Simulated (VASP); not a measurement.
AlGa$_{3}$N$_{4}$: geometry relaxation (part 3 of 4)

The same run, continued: AlGa$_{3}$N$_{4}$ (Cm, 8 atoms in the cell); Kohn-Sham DFT of a periodic cell, LDA, VASP PAW LDA potentials, recommended, no spin polarisation (VASP 6.6.1); cutoff 300 eV, 4×3×4 k-mesh, Gaussian smearing of 0.02 eV. 

Geometry of the input (Å; fractional positions):
```
-3.1860  0.0000  0.0000
0.0000  5.5184  0.0000
1.5930  -2.7592  -5.1091
Ga 0.7504  0.4170  0.5007
Ga 0.2504  0.9170  0.5007
Ga 0.0004  0.3337  0.0007
Al 0.5004  0.8337  0.0007
N  0.5596  0.2263  0.1193
N  0.0596  0.7263  0.1193
N  0.8096  0.1430  0.6193
N  0.3096  0.6430  0.6193
```

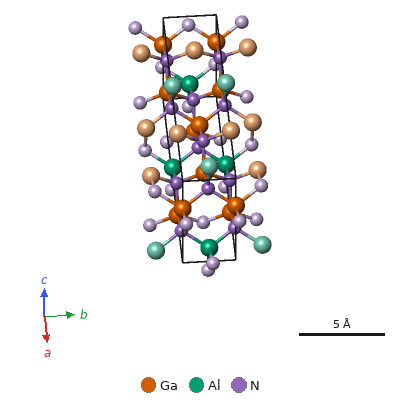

The structure as given in the input (ball-and-stick view of the cell 2 times as large as that of the calculation, set on its symmetry axes, seen at an oblique angle; neighbours outside the cell are drawn fainter).

### Parts of OUTCAR, continued
```
 -----------------------------------------------------------------------------------
     -1.45153      0.84037     -2.34810        -0.000000      0.189246      0.171928
      0.00000      3.34805     -2.34788        -0.000000     -0.118111      0.497466
     -0.00000      1.67639     -0.00141        -0.000000      0.141882      0.046348
     -1.45153      4.18423     -0.00305        -0.000000     -0.134503      0.068304
     -1.45153      0.80384     -0.55408         0.000000     -0.016154     -0.218859
      0.00000      3.38450     -0.54216        -0.000000      0.011981     -0.073841
     -1.45153     -0.83615     -2.91621         0.000000     -0.050465     -0.164462
      0.00000      1.67570     -2.95333        -0.000000     -0.023876     -0.326884
 -----------------------------------------------------------------------------------
    total drift:                                0.000069     -0.000920      0.001034

  FREE ENERGIE OF THE ION-ELECTRON SYSTEM (eV)
  ---------------------------------------------------
  free  energy   TOTEN  =       -56.3749089464 eV

  energy  without entropy=      -56.3749089464  energy(sigma->0) =      -56.37490895

--------------------------------------- Ionic step        3  -------------------------------------------

 number of electron      61.9999978 magnetization

------------------------ aborting loop because EDIFF is reached ----------------------------------------

  FORCE on cell =-STRESS in cart. coord.  units (eV):
  Direction    XX          YY          ZZ          XY          YZ          ZX
  --------------------------------------------------------------------------------------
  -------------------------------------------------------------------------------------
  Total       -0.5761243     -0.6943954     -0.0489377      0.0000000     -0.0159105      0.0000000
  in kB      -11.2901245    -13.6078458     -0.9590175      0.0000000     -0.3117922      0.0000000
  external PRESSURE =      -8.6189959 kB  Pullay stress =       0.0000000 kB

 VOLUME and BASIS-vectors are now :
 -----------------------------------------------------------------------------
  energy-cutoff  :      300.00
  volume of cell :       81.76
      direct lattice vectors                 reciprocal lattice vectors
    -3.084418272  0.000000000  0.000000000    -0.324210244 -0.000011862 -0.100747526
     0.000000000  5.340957939 -0.000628830     0.000000000  0.187220471 -0.100725562
     1.542209136 -2.669896773 -4.962586690     0.000000000 -0.000023723 -0.201495052

 POSITION                                       TOTAL-FORCE (eV/Angst)
 -----------------------------------------------------------------------------------
     -1.54221      0.89113     -2.48300         0.000000      0.050954      0.115982
      0.00000      3.56021     -2.48296         0.000000     -0.041012      0.198110
     -0.00000      1.78083     -0.00294         0.000000      0.033482      0.085819
     -1.54221      4.44995     -0.00350         0.000000     -0.042421      0.050334
     -1.54221      0.87961     -0.58983         0.000000     -0.651872      0.095294
      0.00000      3.57165     -0.58606        -0.000000      0.662536      0.369663
     -1.54221     -0.88972     -3.07483         0.000000     -0.007921     -0.101499
      0.00000      1.78066     -3.08676        -0.000000     -0.003745     -0.813703
 -----------------------------------------------------------------------------------
    total drift:                               -0.000099     -0.000891      0.001150

  FREE ENERGIE OF THE ION-ELECTRON SYSTEM (eV)
  ---------------------------------------------------
  free  energy   TOTEN  =       -58.8693065546 eV

  energy  without entropy=      -58.8693065546  energy(sigma->0) =      -58.86930655

[... ionic steps 4 to 18 ...]

--------------------------------------- Ionic step       19  -------------------------------------------

 number of electron      61.9999957 magnetization

------------------------ aborting loop because EDIFF is reached ----------------------------------------

  FORCE on cell =-STRESS in cart. coord.  units (eV):
  Direction    XX          YY          ZZ          XY          YZ          ZX
  --------------------------------------------------------------------------------------
  -------------------------------------------------------------------------------------
  Total        0.0241644      0.0254955      0.0213251      0.0000000      0.0034183      0.0000000
  in kB        0.4752556      0.5014342      0.4194130      0.0000000      0.0672298      0.0000000
  external PRESSURE =       0.4653676 kB  Pullay stress =       0.0000000 kB

 VOLUME and BASIS-vectors are now :
 -----------------------------------------------------------------------------
  energy-cutoff  :      300.00
  volume of cell :       81.46
      direct lattice vectors                 reciprocal lattice vectors
    -3.075495508  0.000000000  0.000000000    -0.325150857 -0.000024916 -0.100392072
     0.000000000  5.318313593 -0.001319928     0.000000000  0.188004625 -0.100346155
     1.537747754 -2.657940553 -4.979813301     0.000000000 -0.000049832 -0.200784144

 POSITION                                       TOTAL-FORCE (eV/Angst)
 -----------------------------------------------------------------------------------
     -1.53775      0.89370     -2.49294         0.000000     -0.000590      0.002044
      0.00000      3.54076     -2.47030         0.000000      0.002330     -0.003088
     -1.53775     -0.88699     -4.97329        -0.000000     -0.000251     -0.002228
     -1.53775      4.43172     -0.00388         0.000000      0.000290      0.001183
     -1.53775      0.85710     -0.60055         0.000000      0.003320     -0.000467
      0.00000      3.57725     -0.57172        -0.000000     -0.006401      0.001040
     -1.53775     -0.88999     -3.08723         0.000000      0.001031      0.000549
      0.00000      1.77646     -3.13544        -0.000000      0.000272      0.000968
 -----------------------------------------------------------------------------------
    total drift:                               -0.000179     -0.000294      0.002412

  FREE ENERGIE OF THE ION-ELECTRON SYSTEM (eV)
  ---------------------------------------------------
  free  energy   TOTEN  =       -58.9055365640 eV

  energy  without entropy=      -58.9055365640  energy(sigma->0) =      -58.90553656

--------------------------------------- Ionic step       20  -------------------------------------------

 number of electron      61.9999957 magnetization

------------------------ aborting loop because EDIFF is reached ----------------------------------------

  FORCE on cell =-STRESS in cart. coord.  units (eV):
  Direction    XX          YY          ZZ          XY          YZ          ZX
  --------------------------------------------------------------------------------------
  -------------------------------------------------------------------------------------
  Total        0.0132538      0.0160088      0.0148338      0.0000000      0.0026113      0.0000000
  in kB        0.2606714      0.3148557      0.2917447      0.0000000      0.0513583      0.0000000
  external PRESSURE =       0.2890906 kB  Pullay stress =       0.0000000 kB

 VOLUME and BASIS-vectors are now :
 -----------------------------------------------------------------------------
  energy-cutoff  :      300.00
  volume of cell :       81.46
      direct lattice vectors                 reciprocal lattice vectors
    -3.075495479  0.000000000  0.000000000    -0.325150860 -0.000024890 -0.100392183
     0.000000000  5.318312185 -0.001318579     0.000000000  0.188004700 -0.100346313
     1.537747740 -2.657941111 -4.979808481     0.000000000 -0.000049781 -0.200784365

 POSITION                                       TOTAL-FORCE (eV/Angst)
 -----------------------------------------------------------------------------------
     -1.53775      0.89370     -2.49293        -0.000000     -0.000730      0.002301
      0.00000      3.54075     -2.47030         0.000000      0.002499     -0.003506
     -1.53775     -0.88699     -4.97328        -0.000000     -0.000450     -0.001317
     -1.53775      4.43172     -0.00388        -0.000000      0.000308      0.001081
     -1.53775      0.85710     -0.60055        -0.000000      0.002475      0.000449
      0.00000      3.57725     -0.57172        -0.000000     -0.005048      0.000319
     -1.53775     -0.88999     -3.08723        -0.000000      0.001178     -0.000427
      0.00000      1.77647     -3.13543        -0.000000     -0.000232      0.001099
 -----------------------------------------------------------------------------------
    total drift:                               -0.000179     -0.000192      0.002521

  FREE ENERGIE OF THE ION-ELECTRON SYSTEM (eV)
  ---------------------------------------------------
  free  energy   TOTEN  =       -58.9055365847 eV

  energy  without entropy=      -58.9055365847  energy(sigma->0) =      -58.90553658

--------------------------------------- Ionic step       21  -------------------------------------------

 number of electron      61.9999957 magnetization

 Free energy of the ion-electron system (eV)
  ---------------------------------------------------
  ext. energy  EPLUGINS =         0.00000000
  ---------------------------------------------------
  free energy    TOTEN  =       -58.90553821 eV

  energy without entropy =      -58.90553821  energy(sigma->0) =      -58.90553821

 E-fermi :   6.4888     XC(G=0): -12.4020

 val. band max:        6.3322596100   @ k =   0.0000   0.0000   0.0000
 cond. band min:       9.3613467452   @ k =   0.0000   0.0000   0.0000
 fundamental gap:      3.0290871352
 Fermi energy:         6.4888298278

 k-point     1 :       0.0000    0.0000    0.0000
  band No.  band energies     occupation
      1     -10.1912      2.00000
      2      -8.9520      2.00000
      3      -8.6948      2.00000
      4      -8.4492      2.00000
      5      -7.1378      2.00000
      6      -7.1090      2.00000
      7      -7.0912      2.00000
      8      -7.0510      2.00000
      9      -6.9936      2.00000
     10      -6.9030      2.00000
     11      -6.9018      2.00000
     12      -6.8085      2.00000
     13      -6.7862      2.00000
     14      -6.7113      2.00000
     15      -6.7023      2.00000
     16      -6.6603      2.00000
     17      -5.7096      2.00000
     18      -5.6827      2.00000
     19      -5.1943      2.00000
     20      -1.2149      2.00000
     21      -0.8020      2.00000
     22      -0.2693      2.00000
     23       4.1520      2.00000
     24       4.1877      2.00000
     25       4.3350      2.00000
     26       4.5245      2.00000
     27       5.1873      2.00000
     28       5.1969      2.00000
     29       6.2999      2.00000
     30       6.3147      2.00000
     31       6.3323      2.00000
     32       9.3613      0.00000
     33      11.0270      0.00000
     34      11.1610      0.00000
     35      11.7530      0.00000
     36      14.5234      0.00000
     37      15.2014      0.00000

 k-point     2 :       0.2500    0.0000   -0.0000
  band No.  band energies     occupation
      1      -9.6272      2.00000
      2      -8.8619      2.00000
      3      -8.6338      2.00000
      4      -8.3796      2.00000
      5      -7.0594      2.00000
      6      -7.0442      2.00000
      7      -7.0015      2.00000
      8      -6.9756      2.00000
      9      -6.9604      2.00000
     10      -6.9133      2.00000
     11      -6.8535      2.00000
     12      -6.8266      2.00000
     13      -6.8029      2.00000
     14      -6.7762      2.00000
     15      -6.7496      2.00000
     16      -6.6895      2.00000
     17      -5.5637      2.00000
     18      -5.3956      2.00000
     19      -4.8853      2.00000
     20      -0.3626      2.00000
     21      -0.2032      2.00000
     22       0.4112      2.00000
     23       1.5979      2.00000
     24       2.5591      2.00000
     25       2.9976      2.00000
     26       3.4826      2.00000
     27       4.3920      2.00000
     28       4.5277      2.00000
     29       4.8040      2.00000
     30       5.6083      2.00000
     31       5.7849      2.00000
     32      11.4065      0.00000
     33      12.4807      0.00000
     34      13.3637      0.00000
     35      13.7354      0.00000
     36      14.1009      0.00000
     37      14.4457      0.00000

 k-point     3 :       0.5000    0.0000   -0.0000
  band No.  band energies     occupation
      1      -8.9810      2.00000
      2      -8.7830      2.00000
      3      -8.6055      2.00000
      4      -8.3254      2.00000
      5      -7.0353      2.00000
      6      -7.0128      2.00000
      7      -7.0009      2.00000
      8      -6.9325      2.00000
      9      -6.9030      2.00000
     10      -6.8615      2.00000
     11      -6.8366      2.00000
     12      -6.8113      2.00000
     13      -6.7522      2.00000
     14      -6.7440      2.00000
     15      -6.7101      2.00000
     16      -6.0187      2.00000
     17      -5.7296      2.00000
     18      -5.1197      2.00000
     19      -4.9211      2.00000
     20      -0.0441      2.00000
     21       0.1377      2.00000
     22       0.5819      2.00000
     23       1.0766      2.00000
     24       2.0186      2.00000
     25       2.2431      2.00000
     26       3.0020      2.00000
     27       3.1246      2.00000
     28       3.6128      2.00000
     29       3.6537      2.00000
     30       4.7939      2.00000
     31       4.9459      2.00000
     32      12.3463      0.00000
     33      12.4215      0.00000
     34      13.0901      0.00000
     35      13.2983      0.00000
     36      14.5903      0.00000
     37      14.7694      0.00000

 k-point     4 :       0.0000    0.3333    0.0000
  band No.  band energies     occupation
      1      -9.7814      2.00000
      2      -9.0240      2.00000
      3      -8.8295      2.00000
      4      -8.5261      2.00000
      5      -7.0995      2.00000
      6      -7.0658      2.00000
      7      -7.0530      2.00000
      8      -7.0247      2.00000
      9      -6.9934      2.00000
     10      -6.9315      2.00000
     11      -6.9113      2.00000
     12      -6.8280      2.00000
     13      -6.7811      2.00000
     14      -6.7647      2.00000
     15      -6.7133      2.00000
     16      -6.6835      2.00000
     17      -6.3776      2.00000
     18      -5.8113      2.00000
     19      -5.4952      2.00000
     20      -0.2780      2.00000
     21       0.2762      2.00000
     22       1.3158      2.00000
     23       2.9737      2.00000
     24       3.6127      2.00000
     25       4.1020      2.00000
     26       4.4087      2.00000
     27       4.7369      2.00000
     28       4.8730      2.00000
     29       5.0866      2.00000
     30       5.8056      2.00000
     31       5.9827      2.00000
     32      10.9278      0.00000
     33      11.3649      0.00000
     34      12.2598      0.00000
     35      12.9479      0.00000
     36      14.5727      0.00000
     37      14.9480      0.00000

 k-point     5 :       0.2500    0.3333    0.0000
  band No.  band energies     occupation
      1      -9.2731      2.00000
      2      -8.9164      2.00000
      3      -8.7552      2.00000
      4      -8.4181      2.00000
      5      -7.0633      2.00000
      6      -7.0455      2.00000
      7      -6.9741      2.00000
      8      -6.9627      2.00000
      9      -6.9396      2.00000
     10      -6.8732      2.00000
     11      -6.8434      2.00000
     12      -6.8293      2.00000
     13      -6.8103      2.00000
     14      -6.7525      2.00000
     15      -6.7078      2.00000
     16      -6.6277      2.00000
     17      -6.1121      2.00000
     18      -5.7822      2.00000
     19      -5.0163      2.00000
     20       0.1614      2.00000
     21       0.7036      2.00000
     22       1.0926      2.00000
     23       2.1306      2.00000
     24       2.4712      2.00000
     25       2.6528      2.00000
     26       2.9535      2.00000
     27       4.0656      2.00000
     28       4.3235      2.00000
     29       4.9364      2.00000
     30       5.2308      2.00000
     31       5.3544      2.00000
     32      11.5037      0.00000
     33      12.4660      0.00000
     34      12.8826      0.00000
     35      13.2443      0.00000
     36      13.8660      0.00000
     37      14.5469      0.00000

 [... the levels of 11 k-points are left out ...]

 k-point    17 :       0.0000    0.3333    0.5000
  band No.  band energies     occupation
      1      -9.5463      2.00000
      2      -9.1903      2.00000
      3      -8.8540      2.00000
      4      -8.5585      2.00000
      5      -7.1046      2.00000
      6      -7.0701      2.00000
      7      -7.0250      2.00000
      8      -7.0141      2.00000
      9      -6.9829      2.00000
     10      -6.9111      2.00000
     11      -6.8924      2.00000
     12      -6.8182      2.00000
     13      -6.7771      2.00000
     14      -6.7730      2.00000
     15      -6.7271      2.00000
     16      -6.6720      2.00000
     17      -6.5395      2.00000
     18      -6.1874      2.00000
     19      -5.2144      2.00000
     20       0.1444      2.00000
     21       1.0173      2.00000
     22       1.4073      2.00000
     23       2.1860      2.00000
     24       3.4606      2.00000
     25       3.8615      2.00000
     26       4.0344      2.00000
     27       4.9175      2.00000
     28       5.0732      2.00000
     29       5.3658      2.00000
     30       5.4077      2.00000
     31       5.7789      2.00000
     32      11.4380      0.00000
     33      11.6115      0.00000
     34      12.6190      0.00000
     35      13.0697      0.00000
     36      13.6782      0.00000
     37      14.5170      0.00000

------------------------ aborting loop because EDIFF is reached ----------------------------------------

  FORCE on cell =-STRESS in cart. coord.  units (eV):
  Direction    XX          YY          ZZ          XY          YZ          ZX
  --------------------------------------------------------------------------------------
  -------------------------------------------------------------------------------------
  Total       -0.0239226     -0.0196065     -0.0231427      0.0000000      0.0015975      0.0000000
  in kB       -0.4704673     -0.3855860     -0.4551300      0.0000000      0.0314170      0.0000000
  external PRESSURE =      -0.4370611 kB  Pullay stress =       0.0000000 kB

 VOLUME and BASIS-vectors are now :
 -----------------------------------------------------------------------------
  energy-cutoff  :      300.00
  volume of cell :       81.47
      direct lattice vectors                 reciprocal lattice vectors
    -3.075583229  0.000000000  0.000000000    -0.325141583 -0.000023873 -0.100390913
     0.000000000  5.318471658 -0.001264747     0.000000000  0.188000078 -0.100346948
     1.537791615 -2.658071240 -4.979898349     0.000000000 -0.000047746 -0.200781827

 POSITION                                       TOTAL-FORCE (eV/Angst)
 -----------------------------------------------------------------------------------
     -1.53779      0.89370     -2.49295         0.000000      0.001017     -0.001197
      0.00000      3.54087     -2.47032        -0.000000     -0.001132      0.000724
     -1.53779     -0.88708     -4.97341         0.000000      0.000034      0.001929
     -1.53779      4.43187     -0.00384         0.000000     -0.000085      0.000382
     -1.53779      0.85721     -0.60058         0.000000      0.000422      0.000578
      0.00000      3.57719     -0.57163         0.000000     -0.001846     -0.000621
     -1.53779     -0.89004     -3.08723         0.000000      0.001299     -0.001985
      0.00000      1.77651     -3.13544         0.000000      0.000291      0.000190
 -----------------------------------------------------------------------------------
    total drift:                               -0.000179     -0.003068      0.005344

  FREE ENERGIE OF THE ION-ELECTRON SYSTEM (eV)
  ---------------------------------------------------
  free  energy   TOTEN  =       -58.9055382081 eV

  energy  without entropy=      -58.9055382081  energy(sigma->0) =      -58.90553821

 reached required accuracy - stopping structural energy minimisation
```

(Continued in part 4 of 4.)

Timing: the LDA cell relaxation behind this (8 atoms in its input) needed 2.8 min of wall time on 2 MPI ranks of Intel Xeon Platinum 8259CL (Skylake/Cascade Lake). The command was `mpirun -np 2 vasp_std > vasp.out`. The host was shared with other jobs.

Refining the calculation:

A setting needs another look in the VASP run above. ENCUT = 300 eV lies below the default cutoff (ENMAX) of the N potential. An incomplete basis shows most in the stress, where it acts as a false pressure (Pulay stress), and so also in a relaxed cell. The usual choice for stresses is about 1.3 times the largest ENMAX.

So the calculation was run again with this line in the INCAR, and nothing else changed:

```
ENCUT = 520
```

|  | first run | second run |
| --- | --- | --- |
| relaxed volume per atom (Å³) | 10.18 | 10.90 |
| relaxed length of the first cell vector (Å) | 3.076 | 3.145 |
| relaxed length of the second cell vector (Å) | 5.318 | 5.432 |
| relaxed length of the third cell vector (Å) | 5.851 | 5.991 |
| gap on the k mesh (eV) | 3.03 | 2.61 |

With the change the relaxed volume per atom grows by 0.72 Å³ (7.1 %) and the gap falls by 0.42 eV. As far as this setting goes, the second run's values are the better ones. The other settings and the input cell are as before, and weren't tested. The table's cell vectors are those of the input file, which needn't be the axes named or drawn above.

Both runs used VASP 6.6.1, the later one in a build with local bug fixes that don't change this comparison. The second took 273 s on one core of an Intel Xeon 6975P-C, on a shared host.
